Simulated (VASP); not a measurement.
AlIn$_{3}$N$_{4}$: geometry relaxation (part 2 of 5)

Continued. System: AlIn$_{3}$N$_{4}$ (8 atoms in the cell). Method: Kohn-Sham DFT of a periodic cell, LDA, VASP PAW LDA potentials, recommended, no spin polarisation (VASP 6.6.1); cutoff 300 eV, 5×3×5 k-mesh, Gaussian smearing of 0.02 eV. 

Geometry of the input (Å; fractional positions):
```
-3.4433  0.0000  0.0000
0.0000  5.9640  0.0000
1.7217  -2.9820  -5.5594
Al 0.7498  0.4164  0.4995
In 0.2498  0.9164  0.4995
In 0.9998  0.3331  0.9995
In 0.4998  0.8331  0.9995
N  0.5602  0.2269  0.1205
N  0.0602  0.7269  0.1205
N  0.8102  0.1436  0.6205
N  0.3102  0.6436  0.6205
```

OSZICAR, continued
```
DAV:   4    -0.537571838832E+02    0.43800E-05   -0.11330E-05  2720   0.427E-02    0.107E-02
DAV:   5    -0.537571833186E+02    0.56457E-06   -0.16547E-06  1219   0.154E-02
  23 F= -.53757183E+02 E0= -.53757183E+02  d E =-.166519E-03
       N       E                     dE             d eps       ncg     rms          rms(c)
DAV:   1    -0.537565092574E+02    0.67463E-03   -0.40427E-01  1776   0.385E+00    0.252E-01
DAV:   2    -0.537574652789E+02   -0.95602E-03   -0.13226E-02  2384   0.842E-01    0.800E-02
DAV:   3    -0.537573961163E+02    0.69163E-04   -0.58052E-04  2832   0.227E-01    0.693E-02
DAV:   4    -0.537573639822E+02    0.32134E-04   -0.85916E-05  2944   0.118E-01    0.285E-02
DAV:   5    -0.537573610975E+02    0.28848E-05   -0.17841E-05  2728   0.386E-02    0.109E-02
DAV:   6    -0.537573607539E+02    0.34352E-06   -0.13415E-06  1241   0.139E-02
  24 F= -.53757361E+02 E0= -.53757361E+02  d E =-.343954E-03
       N       E                     dE             d eps       ncg     rms          rms(c)
DAV:   1    -0.537575323197E+02   -0.17122E-03   -0.48510E-02  2413   0.159E+00    0.116E-01
DAV:   2    -0.537574922105E+02    0.40109E-04   -0.10886E-03  2800   0.364E-01    0.322E-02
DAV:   3    -0.537574725361E+02    0.19674E-04   -0.50624E-05  2712   0.118E-01    0.230E-02
DAV:   4    -0.537574689618E+02    0.35743E-05   -0.14740E-05  2704   0.475E-02    0.118E-02
DAV:   5    -0.537574688087E+02    0.15314E-06   -0.22701E-06  1418   0.134E-02
  25 F= -.53757469E+02 E0= -.53757469E+02  d E =-.108055E-03
       N       E                     dE             d eps       ncg     rms          rms(c)
DAV:   1    -0.537575475293E+02   -0.78567E-04   -0.37775E-02  2413   0.140E+00    0.103E-01
DAV:   2    -0.537575156669E+02    0.31862E-04   -0.84301E-04  2800   0.322E-01    0.281E-02
DAV:   3    -0.537575003883E+02    0.15279E-04   -0.39649E-05  2696   0.105E-01    0.202E-02
DAV:   4    -0.537574976441E+02    0.27442E-05   -0.11355E-05  2552   0.419E-02    0.103E-02
DAV:   5    -0.537574975453E+02    0.98841E-07   -0.18879E-06  1255   0.123E-02
  26 F= -.53757498E+02 E0= -.53757498E+02  d E =-.136791E-03
       N       E                     dE             d eps       ncg     rms          rms(c)
DAV:   1    -0.537575449407E+02   -0.47297E-04   -0.73766E-03  2213   0.600E-01    0.439E-02
DAV:   2    -0.537575459813E+02   -0.10406E-05   -0.20633E-04  2816   0.138E-01    0.127E-02
DAV:   3    -0.537575426713E+02    0.33100E-05   -0.82171E-06  2408   0.399E-02    0.765E-03
DAV:   4    -0.537575419116E+02    0.75971E-06   -0.15598E-06  1223   0.197E-02
  27 F= -.53757542E+02 E0= -.53757542E+02  d E =-.443663E-04
       N       E                     dE             d eps       ncg     rms          rms(c)
DAV:   1    -0.537575670446E+02   -0.24373E-04   -0.11763E-02  2213   0.758E-01    0.552E-02
DAV:   2    -0.537575678407E+02   -0.79606E-06   -0.32560E-04  2816   0.174E-01    0.159E-02
DAV:   3    -0.537575625586E+02    0.52820E-05   -0.13803E-05  2520   0.511E-02    0.104E-02
DAV:   4    -0.537575613505E+02    0.12082E-05   -0.24112E-06  1238   0.245E-02    0.412E-03
DAV:   5    -0.537575614210E+02   -0.70519E-07   -0.28866E-06  1504   0.128E-02
  28 F= -.53757561E+02 E0= -.53757561E+02  d E =-.638757E-04
       N       E                     dE             d eps       ncg     rms          rms(c)
DAV:   1    -0.537575867772E+02   -0.25427E-04   -0.37044E-03  1833   0.378E-01    0.340E-02
DAV:   2    -0.537575884834E+02   -0.17062E-05   -0.15841E-04  2760   0.119E-01    0.149E-02
DAV:   3    -0.537575839763E+02    0.45071E-05   -0.61119E-06  2168   0.301E-02    0.786E-03
DAV:   4    -0.537575827805E+02    0.11958E-05   -0.23678E-06  1301   0.203E-02    0.193E-03
DAV:   5    -0.537575829075E+02   -0.12706E-06   -0.17422E-06   999   0.136E-02
  29 F= -.53757583E+02 E0= -.53757583E+02  d E =-.214865E-04
```

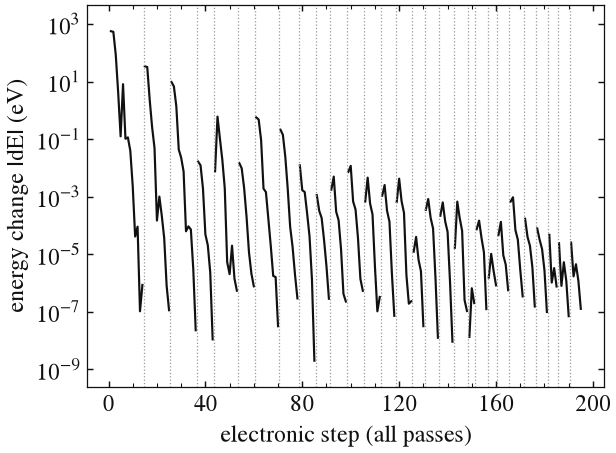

*Convergence of the self-consistent field: energy change |dE| against the electronic step. Each stretch between dotted lines is the SCF of one geometry step of a relaxation.*

The 29 ionic steps take 3 to 14 electronic steps each. The density is held fixed in the first few steps, and dE rises again when its update begins.

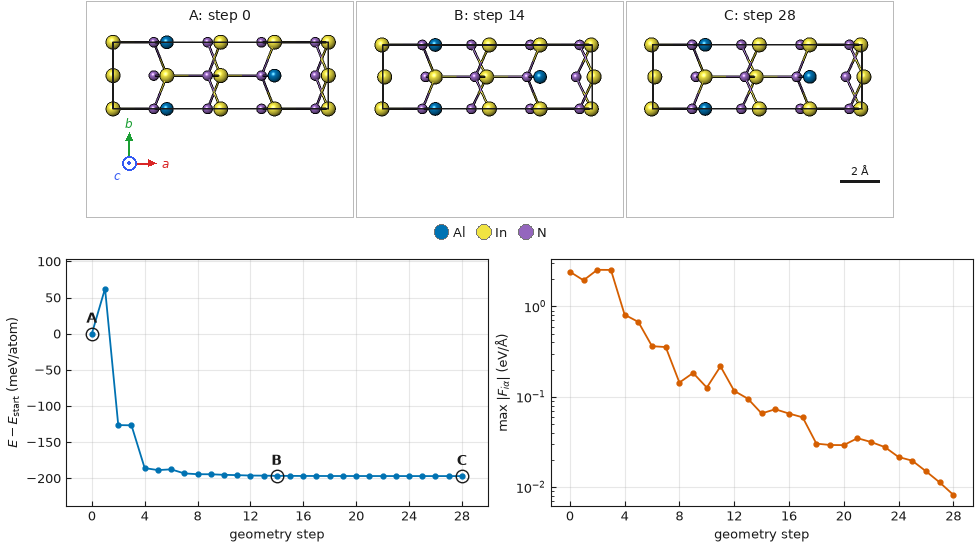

*Frames of the relaxation (ball-and-stick view of the cell 2 times as large as that of the calculation, set on its symmetry axes, along the c axis) above the curves, on which the letters mark them (steps are counted from 0).*

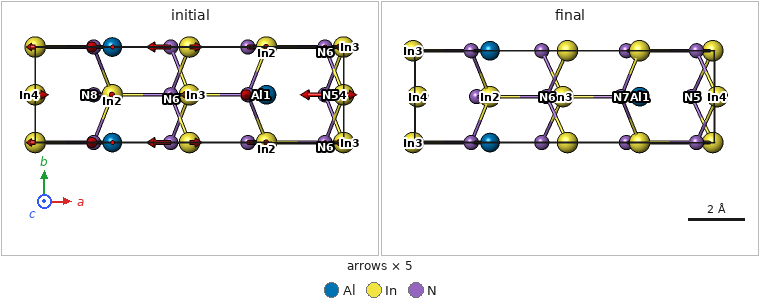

*Before (left) and after (right) the relaxation, at one scale (ball-and-stick view of the cell 2 times as large as that of the calculation, set on its symmetry axes, along the c axis). The red arrows give the displacements (without the part carried along by the change of the cell), magnified 5 times.*

The energy falls by 197 meV per atom in 28 geometry steps. The largest force component goes from 2.4 to 0.0082 eV/Å. N8 moves most relative to the cell: 0.22 Å. Largest moves by element: N 0.22 Å, In 0.10 Å, Al 0.02 Å. The drawn cell changes as follows: a 12.617 → 12.248 Å (−2.9 %), b 3.443 → 3.310 Å (−3.9 %), c 5.964 → 5.753 Å (−3.5 %); the volume changes by −10.1 %. Among the contacts that change: Al1–N5 2.107 → 1.853 Å, Al1–N7 2.099 → 1.862 Å, Al1–N8 2.099 → 1.922 Å, In2–N6 2.107 → 2.053 Å. Among the angles that change: N5–In4–N8 108.7° → 120.8°, In2–N8–In4 108.7° → 98.8°, Al1–N5–In4 108.7° → 118.0°. The space group stays Cm (No. 8). (Atoms are counted from 1 in the order of the input.)

Parts of OUTCAR
```
SYSTEM = AlIn3N4
   PREC = Accurate
   ENCUT = 300
   EDIFF = 1E-6
   ISMEAR = 0
   LREAL = .False.
   LASPH = .True.
   NELM = 100
   ISIF = 3
   IBRION = 2
   NSW = 40
   EDIFFG = -0.01

 ion  position               nearest neighbor table
   1  0.750  0.416  0.500-   8 2.10   7 2.10   8 2.10   5 2.11   4 3.42   4 3.42   3 3.42   3 3.42
                             4 3.42   3 3.42   2 3.44   2 3.44   2 3.44   2 3.44
   2  0.250  0.916  0.500-   7 2.10   8 2.10   7 2.10   6 2.11   3 3.42   3 3.42   4 3.42   4 3.42
                             3 3.42   4 3.42   1 3.44   1 3.44   1 3.44   1 3.44
   3  1.000  0.333  1.000-   6 2.10   5 2.10   5 2.10   7 2.11   2 3.42   2 3.42   1 3.42   1 3.42
                             2 3.42   1 3.42   4 3.44   4 3.44   4 3.44   4 3.44
   4  0.500  0.833  1.000-   5 2.10   6 2.10   6 2.10   8 2.11   1 3.42   1 3.42   2 3.42   2 3.42
                             1 3.42   2 3.42   3 3.44   3 3.44   3 3.44   3 3.44
   5  0.560  0.227  0.120-   4 2.10   3 2.10   3 2.10   1 2.11
   6  0.060  0.727  0.120-   3 2.10   4 2.10   4 2.10   2 2.11
   7  0.810  0.144  0.620-   2 2.10   1 2.10   2 2.10   3 2.11
   8  0.310  0.644  0.620-   1 2.10   2 2.10   1 2.10   4 2.11

  LATTYP: Found a body centered orthorhombic cell.
 ALAT       =     3.4433426000
 B/A-ratio  =     1.7320508073
 C/A-ratio  =     3.2290455908

  Lattice vectors:

 A1 = (  -1.7216713000,   2.9820221700,   5.5593551200)
 A2 = (   1.7216713000,  -2.9820221600,   5.5593551200)
 A3 = (   1.7216713000,   2.9820221600,  -5.5593551200)

Analysis of symmetry for initial positions (statically):
=====================================================================
 Subroutine PRICEL returns:
 Original cell was already a primitive cell.

 Routine SETGRP: Setting up the symmetry group for a
 body centered orthorhombic supercell.

 Subroutine GETGRP returns: Found  2 space group operations
 (whereof  2 operations were pure point group operations)
 out of a pool of  8 trial point group operations.

The static configuration has the point symmetry C_1h.

Analysis of symmetry for dynamics (positions and initial velocities):
=====================================================================
 Subroutine PRICEL returns:
 Original cell was already a primitive cell.

 Routine SETGRP: Setting up the symmetry group for a
 body centered orthorhombic supercell.

 Subroutine GETGRP returns: Found  2 space group operations
 (whereof  2 operations were pure point group operations)
 out of a pool of  8 trial point group operations.

The dynamic configuration has the point symmetry C_1h.

 Subroutine INISYM returns: Found  2 space group operations
 (whereof  2 operations are pure point group operations),
 and found     1 'primitive' translations

----------------------------------------------------------------------------------------

                                     Primitive cell

  volume of cell :     114.1683

  direct lattice vectors                    reciprocal lattice vectors
    -3.443342600  0.000000000  0.000000000    -0.290415482  0.000000000 -0.089938489
     0.000000000  5.964044330  0.000000000     0.000000000  0.167671457 -0.089938489
     1.721671300 -2.982022170 -5.559355120     0.000000000  0.000000000 -0.179876978

  length of vectors
     3.443342600  5.964044330  6.539345352     0.304023163  0.190269938  0.179876978

  position of ions in fractional coordinates (direct lattice)
     0.749761530  0.416428200  0.499523070
     0.249761530  0.916428200  0.499523070
     0.999761540  0.333094870  0.999523070
     0.499761540  0.833094870  0.999523070
     0.560238460  0.226905130  0.120476930
     0.060238460  0.726905130  0.120476930
     0.810238470  0.143571800  0.620476930
     0.310238470  0.643571800  0.620476930

  ion indices of the primitive-cell ions
   primitive index   ion index
                 1           1
                 2           2
                 3           3
                 4           4
                 5           5
                 6           6
                 7           7
                 8           8

----------------------------------------------------------------------------------------

 KPOINTS: regular mesh

Automatic generation of k-mesh.
 Grid dimensions read from file:
 generate k-points for:    5    3    5

 Generating k-lattice:

  Cartesian coordinates                     Fractional coordinates (reciprocal lattice)
    -0.058083096  0.000000000 -0.017987698     0.200000000  0.000000000  0.000000000
     0.000000000  0.055890486 -0.029979496     0.000000000  0.333333333 -0.000000000
     0.000000000  0.000000000 -0.035975396     0.000000000  0.000000000  0.200000000

  Length of vectors
     0.060804633  0.063423313  0.035975396

  Shift w.r.t. Gamma in fractional coordinates (k-lattice)
     0.000000000  0.000000000  0.000000000

 -----------------------------------------------------------------------------
|                                                                             |
|           W    W    AA    RRRRR   N    N  II  N    N   GGGG   !!!           |
|           W    W   A  A   R    R  NN   N  II  NN   N  G    G  !!!           |
|           W    W  A    A  R    R  N N  N  II  N N  N  G       !!!           |
|           W WW W  AAAAAA  RRRRR   N  N N  II  N  N N  G  GGG   !            |
|           WW  WW  A    A  R   R   N   NN  II  N   NN  G    G                |
|           W    W  A    A  R    R  N    N  II  N    N   GGGG   !!!           |
|                                                                             |
|     Your reciprocal lattice and k-lattice belong to different lattice       |
|     classes:                                                                |
|                                                                             |
|        The reciprocal lattice is face-centered orthorhombic,                |
|        whereas your k-lattice is base-centered monoclinic.                  |
|                                                                             |
|     Results are often still useful ...                                      |
|                                                                             |
 -----------------------------------------------------------------------------

 WARNING: IBZKPT: internal override: KBLOWUP is changed to .FALSE.
      ... skipping the blow-up phase ...

 Subroutine IBZKPT returns following result:
 ===========================================

 Found     24 irreducible k-points:

 Following reciprocal coordinates:
            Coordinates               Weight
  0.000000  0.000000  0.000000      1.000000
  0.200000  0.000000 -0.000000      4.000000
  0.400000  0.000000 -0.000000      4.000000
  0.000000  0.333333 -0.000000      2.000000
  0.200000  0.333333 -0.000000      4.000000
  0.400000  0.333333 -0.000000      4.000000
 -0.400000  0.333333  0.000000      4.000000
 -0.200000  0.333333 -0.000000      4.000000
  0.000000  0.000000  0.200000      2.000000
  0.200000  0.000000  0.200000      4.000000
  0.400000  0.000000  0.200000      4.000000
 -0.400000  0.000000  0.200000      2.000000
  0.000000  0.333333  0.200000      2.000000
  0.200000  0.333333  0.200000      4.000000
  0.400000  0.333333  0.200000      4.000000
 -0.400000  0.333333  0.200000      4.000000
  0.000000 -0.333333  0.200000      2.000000
  0.200000 -0.333333  0.200000      4.000000
  0.400000 -0.333333  0.200000      4.000000
  0.000000  0.000000  0.400000      2.000000
  0.200000  0.000000  0.400000      2.000000
  0.000000  0.333333  0.400000      2.000000
  0.200000  0.333333  0.400000      4.000000
  0.000000 -0.333333  0.400000      2.000000
   k-points           NKPTS =     24   k-points in BZ     NKDIM =     24   number of bands    NBANDS=     37
   number of dos      NEDOS =    301   number of ions     NIONS =      8
   total plane-waves  NPLWV =  28800
   dimension x,y,z NGX =    20 NGY =   36 NGZ =   40
   dimension x,y,z NGXF=    40 NGYF=   72 NGZF=   80
   ions per type =               1   3   4
   NGX,Y,Z   is equivalent  to a cutoff of   9.66, 10.03, 10.17 a.u.
   NGXF,Y,Z  is equivalent  to a cutoff of  19.31, 20.07, 20.34 a.u.
 SYSTEM =  AlIn3N4
   PREC   = accura    normal or accurate (medium, high low for compatibility)
   ISTART =      0    job   : 0-new  1-cont  2-samecut
   ICHARG =      2    charge: 1-file 2-atom 10-const
   ISPIN  =      1    spin polarized calculation?
   LNONCOLLINEAR =      F non collinear calculations
   LSORBIT =      F    spin-orbit coupling
   LASPH  =      T    aspherical Exc in radial PAW
   ENCUT  =  300.0 eV  22.05 Ry    4.70 a.u.   4.86  8.42  9.24*2*pi/ulx,y,z
   NELM   =    100;   NELMIN=  2; NELMDL= -5     # of ELM steps
   EDIFF  = 0.1E-05   stopping-criterion for ELM
   LREAL  =      F    real-space projection
   EDIFFG = -.1E-01   stopping-criterion for IOM
   NSW    =     40    number of steps for IOM
   IBRION =      2    ionic relax: 0-MD 1-quasi-New 2-CG
   NFREE  =      1    steps in history (QN), initial steepest desc. (CG)
   ISIF   =      3    stress and relaxation
   ISYM   =      2    0-nonsym 1-usesym 2-fastsym
   POTIM  = 0.5000    time-step for ionic-motion
   TEBEG  =    0.0;   TEEND  =   0.0 temperature during run
   PSTRESS=    0.0 pullay stress
   NELECT =      62.0000    total number of electrons
   NUPDOWN=      -1.0000    fix difference up-down
   EMIN   =  10.00;   EMAX   =-10.00  energy-range for DOS
   EFERMI =   0.00;   METHOD = LEGACY
   ISMEAR =     0;   SIGMA  =   0.02  broadening in eV -4-tet -1-fermi 0-gaus
   EFERMI_NEDOS =   21; number of points for ismear=-14 and -15
   IALGO  =     38    algorithm
   IMIX   =      4    mixing-type and parameters
     AMIX     =   0.40;   BMIX     =  1.00
     AMIX_MAG =   1.60;   BMIX_MAG =  1.00
  volume/ion in A,a.u.               =      14.27        96.31
  Fermi-wavevector in a.u.,A,eV,Ry     =   1.335642  2.523998 24.271988  1.783941
  Thomas-Fermi vector in A             =   2.464331
   LORBIT       =      0    0 simple, 1 ext, 2 COOP (PROOUT), +10 PAW based schemes
   GGA     = CA    functional components
   LHFCALC =     F    Hartree Fock is set to
   AEXX    =    0.0000 exact exchange contribution
   IVDW    =     0    specifies the selected vdW correction
   LEPSILON=     F    determine dielectric tensor
   LRPA    =     F    only Hartree local field effects (RPA)
 conjugate gradient relaxation of ions
 non-spin polarized calculation
 Gauss-broadening in eV      SIGMA  =   0.02
  energy-cutoff  :      300.00
  volume of cell :      114.17
 maximum number of plane-waves:      1355
   NGX =  9   NGY = 17   NGZ = 19

--------------------------------------- Ionic step        1  -------------------------------------------

 number of electron      62.0000003 magnetization

 Free energy of the ion-electron system (eV)
  ---------------------------------------------------
  ext. energy  EPLUGINS =         0.00000000
  ---------------------------------------------------
  free energy    TOTEN  =       -52.18207766 eV

  energy without entropy =      -52.18207766  energy(sigma->0) =      -52.18207766

------------------------ aborting loop because EDIFF is reached ----------------------------------------
```

(Continued in part 3 of 5.)

Run time: the LDA cell relaxation behind this (8 atoms in its input) took 3.3 min of wall time on 2 MPI ranks of Intel Xeon Platinum 8559C (Emerald Rapids). Command: `mpirun -np 2 vasp_std > vasp.out`. The host was shared with other jobs, which can slow a run.

Checking the settings:

A setting needs another look in the VASP run above. ENCUT = 300 eV lies below the default cutoff (ENMAX) of the N potential. An incomplete basis shows most in the stress, where it acts as a false pressure (Pulay stress), and so also in a relaxed cell. The usual choice for stresses is about 1.3 times the largest ENMAX.

The run was repeated with this line in the INCAR, all else as before:

```
ENCUT = 520
```

|  | first run | second run |
| --- | --- | --- |
| relaxed volume per atom (Å³) | 12.84 | 13.77 |
| relaxed length of the first cell vector (Å) | 3.310 | 3.391 |
| relaxed length of the second cell vector (Å) | 5.753 | 5.888 |
| relaxed length of the third cell vector (Å) | 6.322 | 6.468 |
| gap on the k mesh (eV) | 0.65 | 0.49 |

With the change the relaxed volume per atom grows by 0.93 Å³ (7.2 %) and the gap falls by 0.16 eV. As far as this setting goes, the second run's values are the better ones. The other settings and the input cell are as before, and weren't tested. The table's cell vectors are those of the input file, which needn't be the axes named or drawn above.

Both runs used VASP 6.6.1, the later one in a build with local bug fixes that don't change this comparison. The second took 12 min on one core of an Intel Xeon 6975P-C, on a shared host.
